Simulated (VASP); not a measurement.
# A VASP study of FeGe2 (PBEsol + U): structure first, properties next

What structure does FeGe2 take at this level, and what are its properties? The steps: magnetic order: ferromagnetic, magnetic order: antiferromagnetic within the cell, magnetic order: antiferromagnetic, q = (0, 0, 1/2), magnetic order: antiferromagnetic, q = (1/2, 1/2, 1/2), magnetic order: antiferromagnetic, q = (1/2, 0, 0), the orders side by side, full relaxation (PBEsol + U), second relaxation, density, ELF and potential (PBEsol + U), band structure (PBEsol + U), total and projected DOS (PBEsol + U), field gradients at the nuclei (PBEsol + U) and vibrations at Γ (PBEsol + U). The start is a computed cell from the Materials Project.

Method: PBEsol, DFT+U (Fe d 5 eV), spin-polarised from a ferromagnetic start; plane waves and PAW (Fe, Ge_d), in the first sound run; inputs show where later runs differ, in VASP 6.6.1.

Experimental background.

For FeGe2, tetragonal Al2Cu type (bulk crystal), “Frustration-induced diffusive scattering anomaly and dimension change in rm FeGe2” (2021, arxiv:2108.06882) quotes earlier work: moment of Fe (ordered moment per Fe atom, in the basal plane) 1.2 μB [literature value quoted in the introduction; measurement temperature not given, exact …].

This is a report of a sequence of runs, with most program output left out.

## (1) The structure

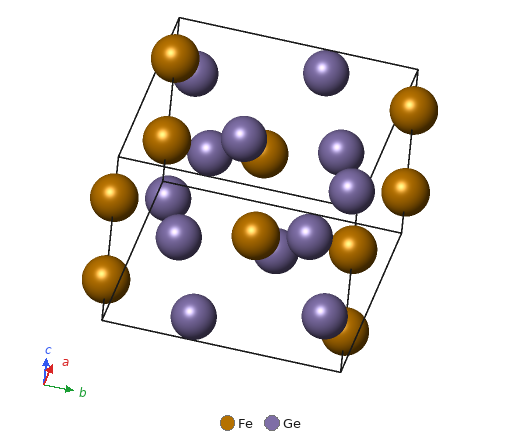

The cell as given, from a free direction (iron orange, germanium purple). This picture shows the conventional cell, with its axes. Some periodic images of atoms are drawn too.

## (2) Magnetic order: ferromagnetic

The properties of a magnet depend on its order, so a few collinear patterns are compared first on the cell as listed, beginning with all moments parallel. PBEsol restores the gradient expansion of exchange and is tuned for the cells of solids. A Hubbard U penalises fractional filling of the localised shell, which semilocal functionals favour.

INCAR reads:

```
SYSTEM = FeGe2
PREC = Accurate
ENCUT = 410
EDIFF = 1E-06
NELM = 100
ISMEAR = 0
SIGMA = 0.05
LREAL = .FALSE.
ALGO = Normal
GGA = PS
NBANDS = 51
ISPIN = 2
MAGMOM = 3 3 0 0 0 0
LDAU = .TRUE.
LDAUTYPE = 2
LDAUL = 2 -1
LDAUU = 5 0
LDAUJ = 0 0
LDAUPRINT = 1
LASPH = .TRUE.
LMAXMIX = 4
LORBIT = 11
LWAVE = .FALSE.
LCHARG = .FALSE.
KPAR = 8
ISIF = 2
```

POSCAR reads:

```
FeGe2
1.0
   -2.9595565636      2.9595565636      2.4514030100
    2.9595565636     -2.9595565636      2.4514030100
    2.9595565636      2.9595565636     -2.4514030100
Fe Ge
2 4
Direct
    0.7500000000      0.7500000000      0.0000000000
    0.2500000000      0.2500000000      0.0000000000
    0.1548926100      0.6548926100      0.8097852200
    0.3451073900      0.1548926100      0.5000000000
    0.6548926100      0.8451073900      0.5000000000
    0.8451073900      0.3451073900      0.1902147800
```

KPOINTS reads:

```
Automatic mesh
0
Gamma
6 6 6
0 0 0
```

The projector-augmented-wave data sets are Fe and Ge_d (PBE family, release 64).

On the command line:

```bash
> mpirun -np 8 vasp_std
```

Run time: 33 s. Hardware: 8 MPI ranks of Intel Xeon 6975P-C (Granite Rapids), shared host; peak memory 2.5 GiB.

The k-mesh is coarse for a metal. A U on the itinerant d states of such a compound is hard to justify; it moves the bands at the Fermi level and favours large moments. The PAW data sets were made with PBE, which is usual practice but a small mismatch for other functionals. At this level the cell is under a pressure of 6.9 GPa, so at these settings it is away from equilibrium.

This step gave:

```yaml
scf_cycles: 23
electrons: 72
bands: 51
irreducible_k_points: 30
symmetry_operations: 16
free_energy_toten: -29.91 eV
energy_at_zero_smearing: -29.91 eV
fermi_energy: 7.870 eV
pressure: 6.887 GPa
moment_of_the_cell_from_the_last_line_of_the_log: 5.036 μB
metallic: yes
```

Spin moment in the PAW sphere by atom:

```csv
atom,spin moment in the PAW sphere (μB)
Fe1,2.88
Fe2,2.88
Ge3,-0.10
Ge4,-0.10
Ge5,-0.10
Ge6,-0.10
```

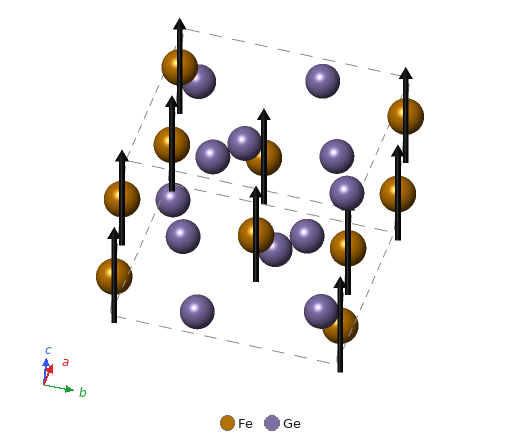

Spin moment in the PAW sphere as arrows, the longest 2.88 μB. Up and down stand for the sign. Arrows give size and sign along the axis of quantisation, drawn up and down the page. Some periodic images of atoms are drawn too.

The run ends ferromagnetic with a largest moment of 2.88 μB, and the mesh shows no gap.

## (3) Magnetic order: antiferromagnetic within the cell

This step: PBEsol, DFT+U (Fe d 5 eV), spin-polarised from an antiferromagnetic start; plane waves and PAW (Fe, Ge_d) (VASP 6.6.1).

Next, a pattern with opposite moments.

INCAR: that of step 2 with these lines changed.

```diff
@@ -10,5 +10,5 @@
 GGA = PS
-NBANDS = 51
+NBANDS = 47
 ISPIN = 2
-MAGMOM = 3 3 0 0 0 0
+MAGMOM = 3 -3 0 0 0 0
 LDAU = .TRUE.
```

POSCAR is that of step 2.

KPOINTS is that of step 2.

On the command line:

```bash
> mpirun -np 8 vasp_std
```

Run time: 44 s. Hardware: 8 MPI ranks; peak memory 2.5 GiB; 4.8 min of CPU time.

At this level the cell is under a pressure of 7.0 GPa, so at these settings it is away from equilibrium.

Numbers from this step:

| Property | Result |
| --- | --- |
| SCF cycles | 31 |
| bands | 47 |
| free energy (TOTEN) | -29.60 eV |
| energy at zero smearing | -29.60 eV |
| Fermi energy | 7.839 eV |
| pressure | 7.044 GPa |

Spin moment in the PAW sphere by atom:

```csv
atom,spin moment in the PAW sphere (μB)
Fe1,2.70
Fe2,-2.70
Ge3,0.00
Ge4,0.00
Ge5,0.00
Ge6,0.00
```

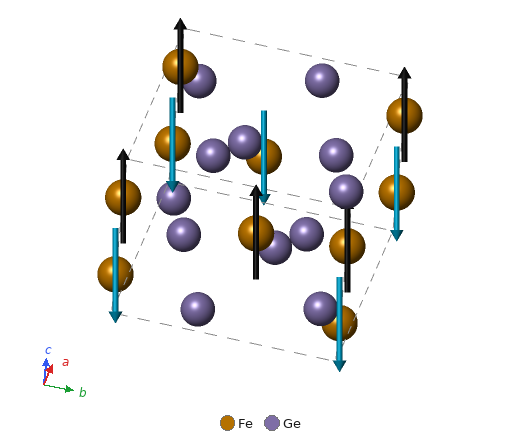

Spin moment in the PAW sphere as arrows, the longest 2.7 μB. Up and down stand for the sign. Arrows give size and sign along the axis of quantisation, drawn up and down the page. The two directions have two colours. Some periodic images of atoms are drawn too.

Force by atom:

```csv
atom,x (eV/Å),y (eV/Å),z (eV/Å),size
Fe1,0.000,0.000,0.000,0.000
Fe2,0.000,0.000,0.000,0.000
Ge3,0.118,0.118,0.000,0.167
Ge4,0.118,-0.118,0.000,0.167
Ge5,-0.118,0.118,0.000,0.167
Ge6,-0.118,-0.118,0.000,0.167
```

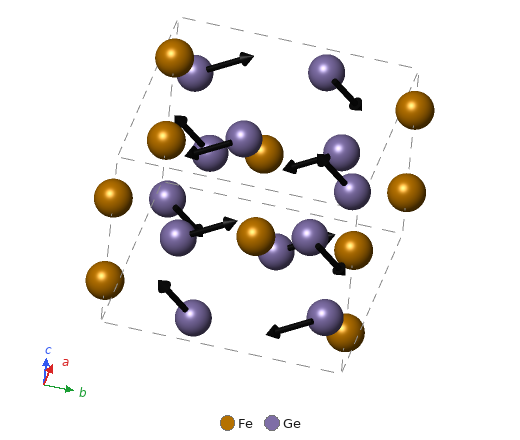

Force as arrows, the longest 0.167 eV/Å. Some periodic images of atoms are drawn too.

The energy lies +52.0 meV an atom from the first pattern. The run ends antiferromagnetic with a largest moment of 2.70 μB, and the mesh shows no gap.

## (4) Magnetic order: antiferromagnetic, q = (0, 0, 1/2)

System of this step: FeGe2. Symmetry: I4/mcm, No. 140, tetragonal system. Conventional cell: a = 5.919 Å, b = 5.919 Å, c = 4.903 Å, α = 90.00°, β = 90.00°, γ = 90.00°. Fe has 2 Fe at 2.45 Å and 8 Ge at 2.55 Å nearest. Ge has 4 Fe at 2.55 Å and 1 Ge at 2.59 Å nearest. Ge has 4 Fe at 2.55 Å and 1 Ge at 2.59 Å nearest. Farther neighbours are not listed.

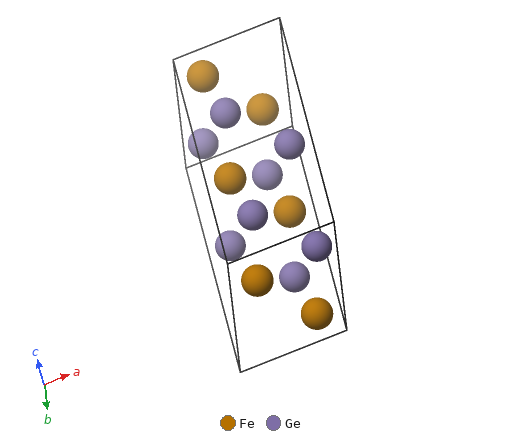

The cell of this step (iron orange, germanium purple). Some periodic images of atoms are drawn too.

Next, a pattern with opposite moments, which needs a doubled cell; q is given in the reciprocal vectors of the primitive cell.

INCAR: that of step 3 with these lines changed.

```diff
@@ -10,5 +10,5 @@
 GGA = PS
-NBANDS = 47
+NBANDS = 95
 ISPIN = 2
-MAGMOM = 3 -3 0 0 0 0
+MAGMOM = 3 -3 3 -3 0 0 0 0 0 0 0 0
 LDAU = .TRUE.
```

POSCAR reads:

```
FeGe2
1.0
   -2.9595565636      2.9595565636      2.4514030100
    2.9595565636     -2.9595565636      2.4514030100
    5.9191131272      5.9191131272     -4.9028060200
Fe Ge
4 8
Direct
    0.7500000000      0.7500000000      0.0000000000
    0.7500000000      0.7500000000      0.5000000000
    0.2500000000      0.2500000000      0.0000000000
    0.2500000000      0.2500000000      0.5000000000
    0.1548926100      0.6548926100      0.4048926100
    0.1548926100      0.6548926100      0.9048926100
    0.3451073900      0.1548926100      0.2500000000
    0.3451073900      0.1548926100      0.7500000000
    0.6548926100      0.8451073900      0.2500000000
    0.6548926100      0.8451073900      0.7500000000
    0.8451073900      0.3451073900      0.0951073900
    0.8451073900      0.3451073900      0.5951073900
```

KPOINTS is that of step 3.

On the command line:

```bash
> mpirun -np 8 vasp_std
```

The job ended after 3.5 min (8 MPI ranks; peak memory 6.9 GiB; 24 min of CPU time).

At this level the cell is under a pressure of 5.2 GPa, so at these settings it is away from equilibrium.

This step gave:

| Quantity | Value |
| --- | --- |
| SCF cycles | 22 |
| electrons | 144 |
| bands | 95 |
| irreducible k-points | 52 |
| symmetry operations | 8 |
| free energy (TOTEN) | -60.3091 eV |
| energy at zero smearing | -60.3067 eV |
| Fermi energy | 8.060 eV |
| pressure | 5.221 GPa |

Spin moment in the PAW sphere by atom:

```csv
atom,spin moment in the PAW sphere (μB)
Fe1,2.73
Fe2,-2.73
Fe3,2.73
Fe4,-2.73
Ge5,0.09
Ge6,-0.09
Ge7,0.00
Ge8,0.00
Ge9,0.00
Ge10,0.00
Ge11,-0.09
Ge12,0.09
```

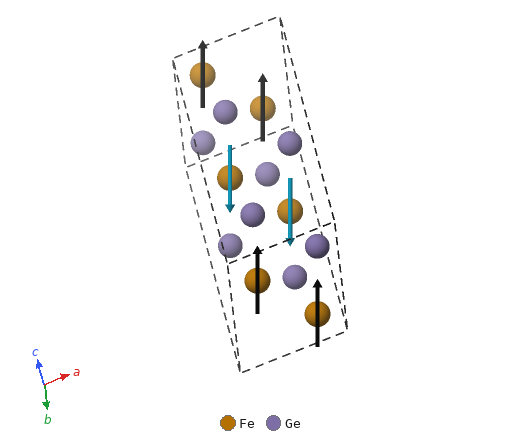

Spin moment in the PAW sphere as arrows, the longest 2.73 μB. Up and down stand for the sign. Arrows give size and sign along the axis of quantisation, drawn up and down the page. The two directions have two colours. Some periodic images of atoms are drawn too.

Force by atom:

```csv
atom,x (eV/Å),y (eV/Å),z (eV/Å),size
Fe1,0.000,0.000,0.000,0.000
Fe2,0.000,0.000,0.000,0.000
Fe3,0.000,0.000,0.000,0.000
Fe4,0.000,0.000,0.000,0.000
Ge5,0.045,0.045,0.000,0.064
Ge6,0.045,0.045,0.000,0.064
Ge7,-0.093,0.093,0.000,0.131
Ge8,-0.093,0.093,0.000,0.131
Ge9,0.093,-0.093,0.000,0.131
Ge10,0.093,-0.093,0.000,0.131
Ge11,-0.045,-0.045,0.000,0.064
Ge12,-0.045,-0.045,0.000,0.064
```

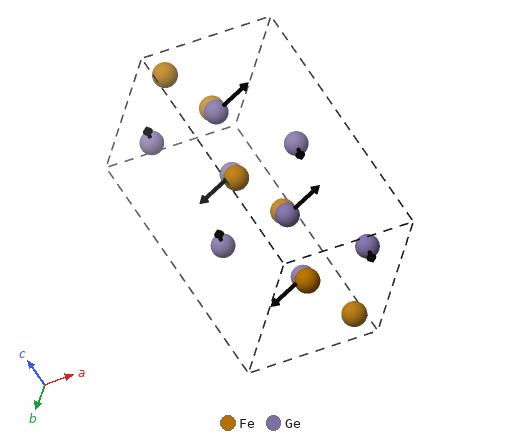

Force as arrows, the longest 0.131 eV/Å. Some periodic images of atoms are drawn too.

The energy lies -40.6 meV an atom from the first pattern. The run ends antiferromagnetic with a largest moment of 2.73 μB, and the mesh shows no gap.

## (5) Magnetic order: antiferromagnetic, q = (1/2, 1/2, 1/2)

INCAR is that of step 4.

POSCAR reads:

```
FeGe2
1.0
    0.0000000000      0.0000000000      4.9028060200
    0.0000000000      5.9191131272      0.0000000000
   -5.9191131272      0.0000000000      0.0000000000
Fe Ge
4 8
Direct
    0.7500000000      0.0000000000      0.0000000000
    0.2500000000      0.5000000000      0.5000000000
    0.2500000000      0.0000000000      0.0000000000
    0.7500000000      0.5000000000      0.5000000000
    0.0000000000      0.1548926100      0.3451073900
    0.5000000000      0.6548926100      0.8451073900
    0.0000000000      0.3451073900      0.8451073900
    0.5000000000      0.8451073900      0.3451073900
    0.5000000000      0.1548926100      0.6548926100
    0.0000000000      0.6548926100      0.1548926100
    0.5000000000      0.3451073900      0.1548926100
    0.0000000000      0.8451073900      0.6548926100
```

KPOINTS reads:

```
Automatic mesh
0
Gamma
5 4 4
0 0 0
```

On the command line:

```bash
> mpirun -np 8 vasp_std
```

Run time: 69 s. Hardware: 8 MPI ranks; peak memory 3.5 GiB.

Numbers from this step:

| Quantity | Value |
| --- | --- |
| SCF cycles | 20 |
| irreducible k-points | 18 |
| symmetry operations | 16 |
| free energy (TOTEN) | -60.5402 eV |
| energy at zero smearing | -60.5367 eV |
| Fermi energy | 8.039 eV |
| pressure | 5.236 GPa |

Spin moment in the PAW sphere by atom:

```csv
atom,spin moment in the PAW sphere (μB)
Fe1,2.75
Fe2,-2.75
Fe3,2.75
Fe4,-2.75
Ge5,0.00
Ge6,0.00
Ge7,0.00
Ge8,0.00
Ge9,0.00
Ge10,0.00
Ge11,0.00
Ge12,0.00
```

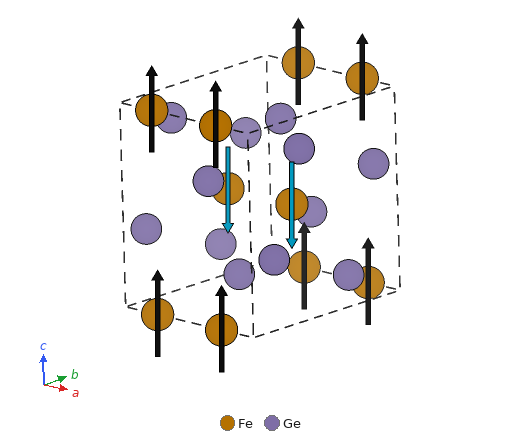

Spin moment in the PAW sphere as arrows, the longest 2.75 μB. Up and down stand for the sign. Arrows give size and sign along the axis of quantisation, drawn up and down the page. The two directions have two colours. Some periodic images of atoms are drawn too.

The energy lies -59.8 meV an atom from the first pattern. The run ends antiferromagnetic with a largest moment of 2.75 μB, and the mesh shows no gap.

## (6) Magnetic order: antiferromagnetic, q = (1/2, 0, 0)

INCAR is that of step 5.

POSCAR reads:

```
FeGe2
1.0
   -5.9191131272      5.9191131272      4.9028060200
    2.9595565636     -2.9595565636      2.4514030100
    2.9595565636      2.9595565636     -2.4514030100
Fe Ge
4 8
Direct
    0.3750000000      0.7500000000      0.0000000000
    0.8750000000      0.7500000000      0.0000000000
    0.1250000000      0.2500000000      0.0000000000
    0.6250000000      0.2500000000      0.0000000000
    0.0774463050      0.6548926100      0.8097852200
    0.5774463050      0.6548926100      0.8097852200
    0.1725536950      0.1548926100      0.5000000000
    0.6725536950      0.1548926100      0.5000000000
    0.3274463050      0.8451073900      0.5000000000
    0.8274463050      0.8451073900      0.5000000000
    0.4225536950      0.3451073900      0.1902147800
    0.9225536950      0.3451073900      0.1902147800
```

KPOINTS reads:

```
Automatic mesh
0
Gamma
6 6 6
0 0 0
```

On the command line:

```bash
> mpirun -np 8 vasp_std
```

The job ended after 18 min (8 MPI ranks; peak memory 12 GiB; 2.1 h of CPU time).

At this level the cell is under a pressure of 7.3 GPa, so at these settings it is away from equilibrium.

This step gave:

* SCF cycles: 64
* irreducible k-points: 112
* symmetry operations: 2
* free energy (TOTEN): -59.7515 eV
* energy at zero smearing: -59.7493 eV
* Fermi energy: 7.985 eV
* pressure: 7.313 GPa

Spin moment in the PAW sphere by atom:

```csv
atom,spin moment in the PAW sphere (μB)
Fe1,2.70
Fe2,-2.70
Fe3,2.70
Fe4,-2.70
Ge5,-0.03
Ge6,0.03
Ge7,-0.07
Ge8,0.07
Ge9,-0.07
Ge10,0.07
Ge11,-0.03
Ge12,0.03
```

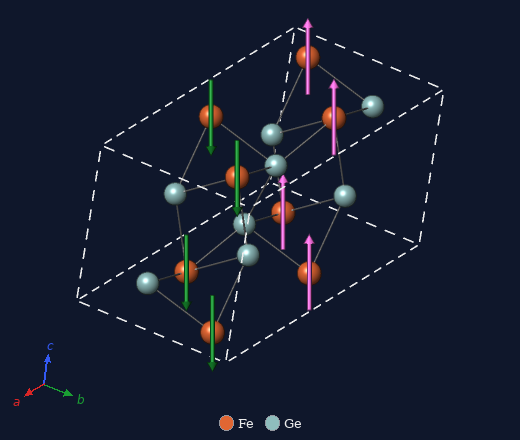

Spin moment in the PAW sphere as arrows, the longest 2.7 μB. Up and down stand for the sign. Arrows give size and sign along the axis of quantisation, drawn up and down the page. The two directions have two colours. Some periodic images of atoms are drawn too.

Force by atom:

```csv
atom,x (eV/Å),y (eV/Å),z (eV/Å),size
Fe1,0.024,-0.006,-0.341,0.342
Fe2,0.024,-0.006,-0.341,0.342
Fe3,-0.024,0.006,0.341,0.342
Fe4,-0.024,0.006,0.341,0.342
Ge5,0.007,-0.149,-0.076,0.167
Ge6,0.007,-0.149,-0.076,0.167
Ge7,-0.146,0.030,-0.072,0.166
Ge8,-0.146,0.030,-0.072,0.166
Ge9,0.146,-0.030,0.072,0.166
Ge10,0.146,-0.030,0.072,0.166
Ge11,-0.007,0.149,0.076,0.167
Ge12,-0.007,0.149,0.076,0.167
```

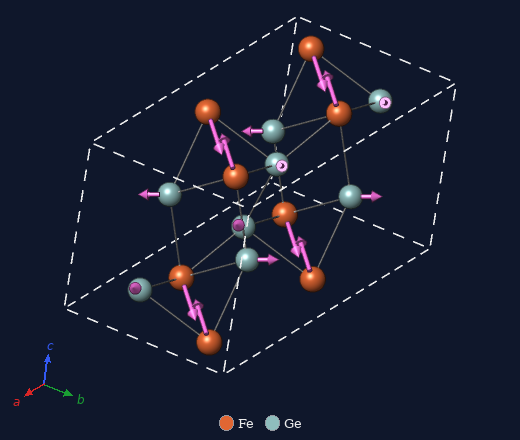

Force as arrows, the longest 0.342 eV/Å. Some periodic images of atoms are drawn too.

The energy lies +5.8 meV an atom from the first pattern. The run ends antiferromagnetic with a largest moment of 2.70 μB, and the mesh shows no gap.

## (7) The orders side by side

This step: collinear orders at PBEsol, DFT+U (Fe d 5 eV); plane waves and PAW (VASP 6.6.1).

No new run; the numbers come from the runs before.

Patterns, by row:

```csv
start,atoms,energy less that of the first (meV/atom),largest site moment (μB),end state
ferromagnetic,6,0,2.88,ferromagnetic
antiferromagnetic within the cell,6,52,2.7,antiferromagnetic
"antiferromagnetic, q = (0, 0, 1/2)",12,-40.6,2.73,antiferromagnetic
"antiferromagnetic, q = (1/2, 1/2, 1/2)",12,-59.8,2.75,antiferromagnetic
"antiferromagnetic, q = (1/2, 0, 0)",12,5.8,2.7,antiferromagnetic
```

The session goes on in the lowest magnetic state found: antiferromagnetic, q = (1/2, 1/2, 1/2). The next one lies 19.2 meV an atom higher.

## (8) Full relaxation (PBEsol + U)

This step: PBEsol, DFT+U (Fe d 5 eV), spin-polarised from an antiferromagnetic start; plane waves and PAW (Fe, Ge_d) (VASP 6.6.1).

Properties are meant for the cell that this level of theory prefers, so cell and atoms are relaxed first (ISIF = 3) until forces and stress are small; EDIFFG sets the threshold.

INCAR: that of step 6 with these lines changed.

```diff
@@ -12,3 +12,3 @@
 ISPIN = 2
-MAGMOM = 3 -3 3 -3 0 0 0 0 0 0 0 0
+MAGMOM = 2.75 -2.75 2.75 -2.75 0 0 0 0 0 0 0 0
 LDAU = .TRUE.
@@ -25,2 +25,5 @@
 KPAR = 8
-ISIF = 2
+IBRION = 2
+NSW = 60
+ISIF = 3
+EDIFFG = -0.01
```

POSCAR reads:

```
FeGe2
1.0
    0.0000000000      0.0000000000      4.9028060200
    0.0000000000      5.9191131272      0.0000000000
   -5.9191131272      0.0000000000      0.0000000000
Fe Ge
4 8
Direct
    0.7500000000      0.0000000000      0.0000000000
    0.2500000000      0.5000000000      0.5000000000
    0.2500000000      0.0000000000      0.0000000000
    0.7500000000      0.5000000000      0.5000000000
    0.0000000000      0.1548926100      0.3451073900
    0.5000000000      0.6548926100      0.8451073900
    0.0000000000      0.3451073900      0.8451073900
    0.5000000000      0.8451073900      0.3451073900
    0.5000000000      0.1548926100      0.6548926100
    0.0000000000      0.6548926100      0.1548926100
    0.5000000000      0.3451073900      0.1548926100
    0.0000000000      0.8451073900      0.6548926100
```

KPOINTS reads:

```
Automatic mesh
0
Gamma
5 4 4
0 0 0
```

On the command line:

```bash
> mpirun -np 8 vasp_std
```

The job ended after 5.5 min (8 MPI ranks; peak memory 3.8 GiB; 37 min of CPU time).

The magnetic order is the lowest of the few collinear ones that converged above; longer or canted patterns were not tried. The cell is doubled for it, so bands and modes from the zone boundary of the chemical cell fold onto Γ and the labels are those of the larger cell. The run keeps the 16 symmetry operations of its start, so it cannot find a distortion of lower symmetry.

Relaxation path:

```csv
step,energy less that of the first step (eV),largest force (eV/Å),pressure (GPa),volume (Å³)
1,0.0000,0.0350,5.24,171.77
2,-0.1604,0.0683,-0.71,183.67
3,-0.1634,0.0683,-0.02,182.13
4,-0.1634,0.0678,-0.05,182.34
5,-0.1667,0.0427,-0.12,182.37
6,-0.1675,0.0224,-0.12,182.39
7,-0.1677,0.0071,0.04,182.05
8,-0.1677,0.0055,0.09,182.02
9,-0.1677,0.0067,0.01,182.04
```

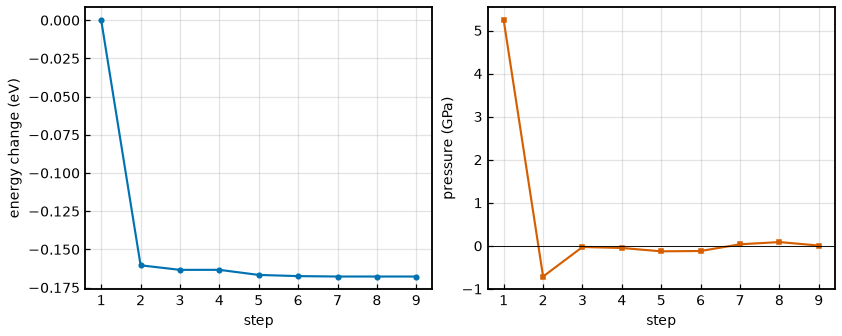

Energy and pressure along the relaxation.

```csv
cell as run,before,after,change
a (Å),4.903,4.963,+1.2 %
b (Å),5.919,6.056,+2.3 %
c (Å),5.919,6.056,+2.3 %
volume (Å³/atom),14.31,15.17,+6.0 %
```

The relaxed structure:

```
Fe Ge
1.0
     0.00000    0.00000    4.96270
     0.00000    6.05649    0.00000
    -6.05649    0.00000    0.00000
Fe Ge
4 8
Direct
  0.75000 0.00000 0.00000
  0.25000 0.50000 0.50000
  0.25000 0.00000 0.00000
  0.75000 0.50000 0.50000
  0.00000 0.15382 0.34618
  0.50000 0.65382 0.84618
  0.00000 0.34618 0.84618
  0.50000 0.84618 0.34618
  0.50000 0.15382 0.65382
  0.00000 0.65382 0.15382
  0.50000 0.34618 0.15382
  0.00000 0.84618 0.65382
```

This step gave:

```
irreducible k-points            : 18
symmetry operations             : 16
free energy (TOTEN)             : -60.7079 eV
energy at zero smearing         : -60.7051 eV
Fermi energy                    : 7.384 eV
pressure                        : 0.009276 GPa
SCF cycles over all ionic steps : 84
```

Spin moment in the PAW sphere by atom:

```csv
atom,spin moment in the PAW sphere (μB)
Fe1,2.89
Fe2,-2.89
Fe3,2.89
Fe4,-2.89
Ge5,0.00
Ge6,0.00
Ge7,0.00
Ge8,0.00
Ge9,0.00
Ge10,0.00
Ge11,0.00
Ge12,0.00
```

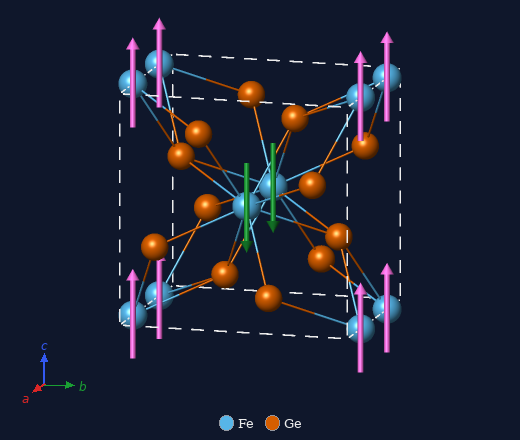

Spin moment in the PAW sphere as arrows, the longest 2.89 μB. Up and down stand for the sign. Arrows give size and sign along the axis of quantisation, drawn up and down the page. The two directions have two colours. Some periodic images of atoms are drawn too.

It ends with a largest force of 0.007 eV/Å and a pressure of 0.01 GPa.

## Rerun: the electronic cycle stopped too early

The electronic cycle of the single point in step 6 ended like this:

```text
DAV:  62    -0.597514837318E+02    0.27646E-05   -0.21551E-06 32440   0.536E-03    0.571E-02
DAV:  63    -0.597515143277E+02   -0.30596E-04   -0.10306E-05 36322   0.176E-02    0.561E-02
DAV:  64    -0.597515148363E+02   -0.50863E-06   -0.18694E-06 30964   0.552E-03
```

It met EDIFF = 1e-06 eV while the density's residual, rms(c) in the last column, was still 0.0056. EDIFF only tests the change in energy from one step to the next, and that can pause while the density is still moving.

The rerun has a tighter EDIFF. Changes to INCAR:

```diff
-EDIFF = 1E-06
+EDIFF = 1E-09
-NELM = 100
+NELM = 300
-KPAR = 8
+KPAR = 16
```

KPAR shares the k points among the ranks. Started by `mpirun -np 16 vasp_std`, it ends with:

```text
DAV:  66    -0.597522896523E+02    0.18881E-08   -0.29104E-09 35714   0.365E-04    0.394E-05
DAV:  67    -0.597522896541E+02   -0.18445E-08   -0.99161E-10 23027   0.214E-04    0.365E-05
DAV:  68    -0.597522896533E+02    0.78580E-09   -0.78773E-10 23382   0.245E-04
   1 F= -.59752290E+02 E0= -.59749891E+02  d E =-.479801E-02  mag=     0.0000
```

The runs of the test:

| run | EDIFF (eV) | last rms(c) | energy (eV) | pressure (GPa) | largest atomic moment (μB) | largest force (eV/Å) | wall time |
| --- | --- | --- | --- | --- | --- | --- | --- |
| first run | 1e-06 | 5.6e-03 | -59.7493 | 7.31 | 2.700 | 0.342 | 18 min |
| the same again | 1e-06 | 5.6e-03 | -59.7493 | 7.31 | 2.700 | 0.342 | 12 min |
| test | 1e-08 | 2.3e-05 | -59.7499 | 7.42 | 2.700 | 0.314 | 14 min |
| rerun | 1e-09 | 3.7e-06 | -59.7499 | 7.42 | 2.700 | 0.314 | 15 min |

The last two rows agree within 0.0001 eV, 0.01 GPa, 0.001 μB and 0.001 eV/Å, so these results are converged in this setting to about that. The first run was on 8 MPI ranks of Intel Xeon 6975P-C (Granite Rapids), shared host. The new runs used another build of VASP 6.6.1, on 16 MPI ranks of AMD EPYC (Zen 4) in a virtual machine, shared host.

The largest force goes from 0.342 to 0.314 eV/Å (-8.0 %). Single force components change by up to 0.027 eV/Å. The new values replace the first ones. The other numbers above are still those of the first settings.

[end of part 1 of 2]

[Lines on the potential files, build, host, timing and source positions are cut from VASP's logs without a mark.]

[Logs are printed without paths, hosts, clocks, repeated set-up lines and the standing remarks that a program may print on its own settings, such as how far it seeks lower states.]

[Hosts, paths, dates, database ids (printed as entryN), source tags and the programs' standing remarks are cut or masked in the printed files.]

[In band tables of VASP the shares of atoms and orbitals are scaled to a sum of 1 inside the atoms' spheres.]
